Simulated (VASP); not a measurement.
## Run report: AlN, geometry relaxation (part 3 of 3)

The same run, continued: AlN (P6₃mc, 4 atoms in the cell); Kohn-Sham DFT of a periodic cell, PBE, VASP PAW PBE potentials, recommended, no spin polarisation (VASP 6.6.1); cutoff 350 eV, 12×12×6 k-mesh, Gaussian smearing of 0.02 eV. The structure derives from an entry of the Crystallography Open Database.

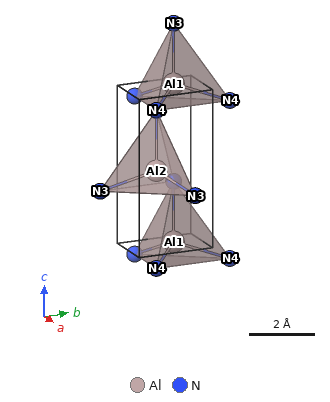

The geometry at step 4, counting from 0 (polyhedral view of the cell of the calculation, seen slightly off an axis; polyhedra are completed across the faces of the cell; atoms are numbered from 1 in the order of the input).

## Parts of OUTCAR, continued
```
 -----------------------------------------------------------------------------
  energy-cutoff  :      350.00
  volume of cell :       40.78
      direct lattice vectors                 reciprocal lattice vectors
     3.086334358  0.000000000 -0.000000000     0.324008965  0.187066663 -0.000000000
    -1.543167179  2.672843957 -0.000000000     0.000000000  0.374133326  0.000000000
     0.000000000  0.000000000  4.943799026     0.000000000  0.000000000  0.202273595

 POSITION                                       TOTAL-FORCE (eV/Angst)
 -----------------------------------------------------------------------------------
     -0.00000      1.78190      4.93919        -0.000000     -0.000000     -0.007023
      1.54317      0.89095      2.46729        -0.000000      0.000000     -0.007023
     -0.00000      1.78190      1.88326         0.000000      0.000000      0.007023
      1.54317      0.89095      4.35515         0.000000     -0.000000      0.007023
 -----------------------------------------------------------------------------------
    total drift:                               -0.000009      0.000005     -0.000822

  FREE ENERGIE OF THE ION-ELECTRON SYSTEM (eV)
  ---------------------------------------------------
  free  energy   TOTEN  =       -29.7573621589 eV

  energy  without entropy=      -29.7573621589  energy(sigma->0) =      -29.75736216

--------------------------------------- Ionic step        6  -------------------------------------------

 number of electron      16.0000001 magnetization

------------------------ aborting loop because EDIFF is reached ----------------------------------------

  FORCE on cell =-STRESS in cart. coord.  units (eV):
  Direction    XX          YY          ZZ          XY          YZ          ZX
  --------------------------------------------------------------------------------------
  -------------------------------------------------------------------------------------
  Total        0.0511027      0.0511027     -0.0719236      0.0000000      0.0000000      0.0000000
  in kB        2.0074525      2.0074525     -2.8253521      0.0000000      0.0000000      0.0000000
  external PRESSURE =       0.3965176 kB  Pullay stress =       0.0000000 kB

 VOLUME and BASIS-vectors are now :
 -----------------------------------------------------------------------------
  energy-cutoff  :      350.00
  volume of cell :       40.79
      direct lattice vectors                 reciprocal lattice vectors
     3.087239367  0.000000000  0.000000000     0.323913983  0.187011825 -0.000000000
    -1.543619683  2.673627717 -0.000000000     0.000000000  0.374023651  0.000000000
     0.000000000  0.000000000  4.941263722    -0.000000000  0.000000000  0.202377379

 POSITION                                       TOTAL-FORCE (eV/Angst)
 -----------------------------------------------------------------------------------
     -0.00000      1.78242      4.93543         0.000000      0.000000      0.015136
      1.54362      0.89121      2.46480         0.000000      0.000000      0.015136
     -0.00000      1.78242      1.88351        -0.000000      0.000000     -0.015136
      1.54362      0.89121      4.35414        -0.000000     -0.000000     -0.015136
 -----------------------------------------------------------------------------------
    total drift:                               -0.000009      0.000005     -0.001141

  FREE ENERGIE OF THE ION-ELECTRON SYSTEM (eV)
  ---------------------------------------------------
  free  energy   TOTEN  =       -29.7574087751 eV

  energy  without entropy=      -29.7574087751  energy(sigma->0) =      -29.75740878

--------------------------------------- Ionic step        7  -------------------------------------------

 number of electron      16.0000001 magnetization

------------------------ aborting loop because EDIFF is reached ----------------------------------------

  FORCE on cell =-STRESS in cart. coord.  units (eV):
  Direction    XX          YY          ZZ          XY          YZ          ZX
  --------------------------------------------------------------------------------------
  -------------------------------------------------------------------------------------
  Total       -0.0618200     -0.0618200      0.0596806      0.0000000     -0.0000000      0.0000000
  in kB       -2.4274725     -2.4274725      2.3434660      0.0000000     -0.0000000      0.0000000
  external PRESSURE =      -0.8371597 kB  Pullay stress =       0.0000000 kB

 VOLUME and BASIS-vectors are now :
 -----------------------------------------------------------------------------
  energy-cutoff  :      350.00
  volume of cell :       40.80
      direct lattice vectors                 reciprocal lattice vectors
     3.089639256  0.000000000  0.000000000     0.323662382  0.186866563 -0.000000000
    -1.544819628  2.675706083 -0.000000000     0.000000000  0.373733127  0.000000000
     0.000000000  0.000000000  4.935589751    -0.000000000  0.000000000  0.202610033

 POSITION                                       TOTAL-FORCE (eV/Angst)
 -----------------------------------------------------------------------------------
     -0.00000      1.78380      4.92983        -0.000000      0.000000     -0.012450
      1.54482      0.89190      2.46203        -0.000000     -0.000000     -0.012450
     -0.00000      1.78380      1.88128         0.000000      0.000000      0.012450
      1.54482      0.89190      4.34908         0.000000     -0.000000      0.012450
 -----------------------------------------------------------------------------------
    total drift:                               -0.000009      0.000005     -0.001055

  FREE ENERGIE OF THE ION-ELECTRON SYSTEM (eV)
  ---------------------------------------------------
  free  energy   TOTEN  =       -29.7574065181 eV

  energy  without entropy=      -29.7574065181  energy(sigma->0) =      -29.75740652

--------------------------------------- Ionic step        8  -------------------------------------------

 number of electron      16.0000001 magnetization

 Free energy of the ion-electron system (eV)
  ---------------------------------------------------
  ext. energy  EPLUGINS =         0.00000000
  ---------------------------------------------------
  free energy    TOTEN  =       -29.75744928 eV

  energy without entropy =      -29.75744928  energy(sigma->0) =      -29.75744928

 E-fermi :   6.5504     XC(G=0): -11.0150

 val. band max:        6.4018403935   @ k =   0.0000   0.0000   0.0000
 cond. band min:      10.7859921627   @ k =   0.0000   0.0000   0.0000
 fundamental gap:      4.3841517692
 Fermi energy:         6.5504416242

 k-point     1 :       0.0000    0.0000    0.0000
  band No.  band energies     occupation
      1      -8.9722      2.00000
      2      -6.7536      2.00000
      3       0.2979      2.00000
      4       5.5109      2.00000
      5       5.5109      2.00000
      6       6.1578      2.00000
      7       6.1578      2.00000
      8       6.4018      2.00000
      9      10.7860      0.00000
     10      13.2379      0.00000
     11      17.2920      0.00000
     12      17.7008      0.00000

 k-point     2 :       0.0833    0.0000    0.0000
  band No.  band energies     occupation
      1      -8.8814      2.00000
      2      -6.7022      2.00000
      3       0.4051      2.00000
      4       5.0893      2.00000
      5       5.3836      2.00000
      6       5.7545      2.00000
      7       6.1485      2.00000
      8       6.3661      2.00000
      9      11.2040      0.00000
     10      13.6098      0.00000
     11      16.8892      0.00000
     12      17.0782      0.00000

 k-point     3 :       0.1667    0.0000    0.0000
  band No.  band energies     occupation
      1      -8.6170      2.00000
      2      -6.5621      2.00000
      3       0.7140      2.00000
      4       4.0643      2.00000
      5       4.8724      2.00000
      6       5.1031      2.00000
      7       6.0847      2.00000
      8       6.2244      2.00000
      9      12.0604      0.00000
     10      14.2943      0.00000
     11      15.7228      0.00000
     12      16.3392      0.00000

 k-point     4 :       0.2500    0.0000    0.0000
  band No.  band energies     occupation
      1      -8.2044      2.00000
      2      -6.3758      2.00000
      3       1.2216      2.00000
      4       2.8776      2.00000
      5       3.9006      2.00000
      6       4.7858      2.00000
      7       5.9538      2.00000
      8       5.9723      2.00000
      9      12.7509      0.00000
     10      14.1200      0.00000
     11      14.6369      0.00000
     12      16.6534      0.00000

 k-point     5 :       0.3333    0.0000    0.0000
  band No.  band energies     occupation
      1      -7.6978      2.00000
      2      -6.2221      2.00000
      3       1.8163      2.00000
      4       1.8792      2.00000
      5       3.0180      2.00000
      6       4.5035      2.00000
      7       5.5114      2.00000
      8       5.8349      2.00000
      9      12.7375      0.00000
     10      13.1788      0.00000
     11      14.5511      0.00000
     12      16.9320      0.00000

 [... the levels of 18 k-points are left out ...]

 k-point    24 :       0.3333    0.0000    0.1667
  band No.  band energies     occupation
      1      -7.6132      2.00000
      2      -6.3383      2.00000
      3       1.3969      2.00000
      4       2.3895      2.00000
      5       3.0002      2.00000
      6       4.5770      2.00000
      7       5.5924      2.00000
      8       5.7267      2.00000
      9      12.3519      0.00000
     10      13.1496      0.00000
     11      15.0871      0.00000
     12      16.7762      0.00000

 [... further k-points ...]

------------------------ aborting loop because EDIFF is reached ----------------------------------------

  FORCE on cell =-STRESS in cart. coord.  units (eV):
  Direction    XX          YY          ZZ          XY          YZ          ZX
  --------------------------------------------------------------------------------------
  -------------------------------------------------------------------------------------
  Total       -0.0045007     -0.0045007     -0.0070135      0.0000000      0.0000000      0.0000000
  in kB       -0.1767663     -0.1767663     -0.2754531      0.0000000      0.0000000      0.0000000
  external PRESSURE =      -0.2096619 kB  Pullay stress =       0.0000000 kB

 VOLUME and BASIS-vectors are now :
 -----------------------------------------------------------------------------
  energy-cutoff  :      350.00
  volume of cell :       40.79
      direct lattice vectors                 reciprocal lattice vectors
     3.088418403  0.000000000  0.000000000     0.323790326  0.186940432 -0.000000000
    -1.544209201  2.674648792 -0.000000000     0.000000000  0.373880864  0.000000000
     0.000000000  0.000000000  4.938476171    -0.000000000  0.000000000  0.202491612

 POSITION                                       TOTAL-FORCE (eV/Angst)
 -----------------------------------------------------------------------------------
     -0.00000      1.78310      4.93268         0.000000     -0.000000      0.001545
      1.54421      0.89155      2.46344         0.000000      0.000000      0.001545
     -0.00000      1.78310      1.88242        -0.000000     -0.000000     -0.001545
      1.54421      0.89155      4.35166         0.000000     -0.000000     -0.001545
 -----------------------------------------------------------------------------------
    total drift:                               -0.000009      0.000005     -0.000863

  FREE ENERGIE OF THE ION-ELECTRON SYSTEM (eV)
  ---------------------------------------------------
  free  energy   TOTEN  =       -29.7574492820 eV

  energy  without entropy=      -29.7574492820  energy(sigma->0) =      -29.75744928

 reached required accuracy - stopping structural energy minimisation
```

## CONTCAR
```
AlN
   1.00000000000000
     3.0884184025520196    0.0000000000000000    0.0000000000000000
    -1.5442092012760098    2.6746487921915358   -0.0000000000000000
     0.0000000000000000    0.0000000000000000    4.9384761707698654
  Al              N
     2     2
Direct
     0.3333333300000021    0.6666666699999979    0.9988260952595420
     0.6666666699999979    0.3333333300000021    0.4988260952595420
     0.3333333300000021    0.6666666699999979    0.3811739047404606
     0.6666666699999979    0.3333333300000021    0.8811739047404605

  0.00000000E+00  0.00000000E+00  0.00000000E+00
  0.00000000E+00  0.00000000E+00  0.00000000E+00
  0.00000000E+00  0.00000000E+00  0.00000000E+00
  0.00000000E+00  0.00000000E+00  0.00000000E+00
```

## Trajectory as extended XYZ (Å, eV, eV/Å), 8 frames, from step=0 to step=7
```
4
Lattice="3.1130 0.0000 0.0000 -1.5565 2.6959 0.0000 0.0000 0.0000 4.9810" Properties=species:S:1:pos:R:3:forces:R:3 step=0 energy=-29.73685
Al    0.0000    1.7973    0.0000    0.0000   0.0000  -0.1309
Al    1.5565    0.8986    2.4905    0.0000   0.0000  -0.1309
N     0.0000    1.7973    1.8928    0.0000   0.0000   0.1309
N     1.5565    0.8986    4.3833    0.0000   0.0000   0.1309
4
Lattice="3.0492 0.0000 -0.0000 -1.5246 2.6407 0.0000 0.0000 0.0000 4.9055" Properties=species:S:1:pos:R:3:forces:R:3 step=1 energy=-29.72116
Al    0.0000    1.7605    4.8993    0.0000   0.0000   0.0936
Al    1.5246    0.8802    2.4465    0.0000   0.0000   0.0936
N     0.0000    1.7605    1.8703    0.0000   0.0000  -0.0936
N     1.5246    0.8802    4.3231    0.0000   0.0000  -0.0936
4
Lattice="3.0855 0.0000 -0.0000 -1.5427 2.6721 0.0000 0.0000 0.0000 4.9484" Properties=species:S:1:pos:R:3:forces:R:3 step=2 energy=-29.75707
Al    0.0000    1.7814    4.9457    0.0000   0.0000  -0.0440
Al    1.5427    0.8907    2.4715    0.0000   0.0000  -0.0440
N     0.0000    1.7814    1.8830    0.0000   0.0000   0.0440
N     1.5427    0.8907    4.3572    0.0000   0.0000   0.0440
4
Lattice="3.0849 0.0000 -0.0000 -1.5425 2.6716 0.0000 0.0000 0.0000 4.9478" Properties=species:S:1:pos:R:3:forces:R:3 step=3 energy=-29.75707
Al    0.0000    1.7811    4.9450    0.0000   0.0000  -0.0421
Al    1.5425    0.8905    2.4712    0.0000   0.0000  -0.0421
N     0.0000    1.7811    1.8829    0.0000   0.0000   0.0421
N     1.5425    0.8905    4.3567    0.0000   0.0000   0.0421
4
Lattice="3.0863 0.0000 -0.0000 -1.5432 2.6728 -0.0000 0.0000 0.0000 4.9438" Properties=species:S:1:pos:R:3:forces:R:3 step=4 energy=-29.75736
Al    0.0000    1.7819    4.9392    0.0000   0.0000  -0.0070
Al    1.5432    0.8909    2.4673    0.0000   0.0000  -0.0070
N     0.0000    1.7819    1.8833    0.0000   0.0000   0.0070
N     1.5432    0.8909    4.3552    0.0000   0.0000   0.0070
4
Lattice="3.0872 0.0000 0.0000 -1.5436 2.6736 -0.0000 0.0000 0.0000 4.9413" Properties=species:S:1:pos:R:3:forces:R:3 step=5 energy=-29.75741
Al    0.0000    1.7824    4.9354    0.0000   0.0000   0.0151
Al    1.5436    0.8912    2.4648    0.0000   0.0000   0.0151
N     0.0000    1.7824    1.8835    0.0000   0.0000  -0.0151
N     1.5436    0.8912    4.3541    0.0000   0.0000  -0.0151
4
Lattice="3.0896 0.0000 0.0000 -1.5448 2.6757 -0.0000 0.0000 0.0000 4.9356" Properties=species:S:1:pos:R:3:forces:R:3 step=6 energy=-29.75741
Al    0.0000    1.7838    4.9298    0.0000   0.0000  -0.0125
Al    1.5448    0.8919    2.4620    0.0000   0.0000  -0.0125
N     0.0000    1.7838    1.8813    0.0000   0.0000   0.0125
N     1.5448    0.8919    4.3491    0.0000   0.0000   0.0125
4
Lattice="3.0884 0.0000 0.0000 -1.5442 2.6746 -0.0000 0.0000 0.0000 4.9385" Properties=species:S:1:pos:R:3:forces:R:3 step=7 energy=-29.75745
Al    0.0000    1.7831    4.9327    0.0000   0.0000   0.0015
Al    1.5442    0.8915    2.4634    0.0000   0.0000   0.0015
N     0.0000    1.7831    1.8824    0.0000   0.0000  -0.0015
N     1.5442    0.8915    4.3517    0.0000   0.0000  -0.0015
```

This output came from the following input.

## INCAR
```
  PREC = Accurate
  ENCUT = 350
  EDIFF = 1E-7
  ISMEAR = 0
  SIGMA = 0.02
  LREAL = False
  LASPH = True
  NELM = 60
  ALGO = Normal
  ISIF = 3
  LWAVE = False
  LCHARG = False
  GGA = PE
  IBRION = 2
  NSW = 80
  EDIFFG = -0.002
  KPAR = 4
```

## KPOINTS
```
Automatic mesh
0
Gamma
  12 12 6
```

## POSCAR
```
AlN
1.0
    3.1130000000      0.0000000000      0.0000000000
   -1.5565000000      2.6959370800      0.0000000000
    0.0000000000      0.0000000000      4.9810000000
Al N
2 2
Direct
    0.3333333300      0.6666666700      0.0000000000
    0.6666666700      0.3333333300      0.5000000000
    0.3333333300      0.6666666700      0.3800000000
    0.6666666700      0.3333333300      0.8800000000
```

Launch command:
```bash
cat potpaw_PBE.64/Al/POTCAR potpaw_PBE.64/N/POTCAR > POTCAR
mpirun -np 4 vasp_std > vasp.out
```

## Summary

| quantity | value |
| --- | --- |
| outcome | converged |
| space group (tolerance 0.01 Å) | P6₃mc (186) |
| electrons treated | 16 |
| free energy | −29.7574 eV |
| gap on the k-point mesh | 4.38 eV |
| pressure | −0.02 GPa |
| final volume | 40.79 Å³ |
| largest force (length of the vector) at the end | 0.002 eV/Å |
| final cell | a = 3.088 Å, b = 3.088 Å, c = 4.938 Å, α = 90.00°, β = 90.00°, γ = 120.00° |
| hardware | 4 threads of AMD EPYC (Zen 3), 360 GiB of memory available, shared host |
| wall time | 35 s (CPU time 2.3 min) |
| peak memory | 0.1 GiB |

Checking the settings:

A setting needs another look in the VASP run above. ENCUT = 350 eV lies below the default cutoff (ENMAX) of the N potential. An incomplete basis shows most in the stress, where it acts as a false pressure (Pulay stress), and so also in a relaxed cell. The usual choice for stresses is about 1.3 times the largest ENMAX.

So the calculation was run again with this line in the INCAR, all else as before:

```
ENCUT = 520
```

|  | first run | second run |
| --- | --- | --- |
| relaxed volume per atom (Å³) | 10.20 | 10.63 |
| relaxed length of the first cell vector (Å) | 3.088 | 3.129 |
| relaxed length of the third cell vector (Å) | 4.938 | 5.016 |
| gap on the k mesh (eV) | 4.38 | 4.06 |

With the change the relaxed volume per atom grows by 0.43 Å³ (4.2 %) and the gap falls by 0.32 eV. As far as this setting goes, the second run's values are the better ones. The other settings and the input cell are as before, and weren't tested.

Both runs used VASP 6.6.1, the later one in a build with local bug fixes that don't change this comparison. The second took 58 s on one core of an Intel Xeon 6975P-C, on a shared host.
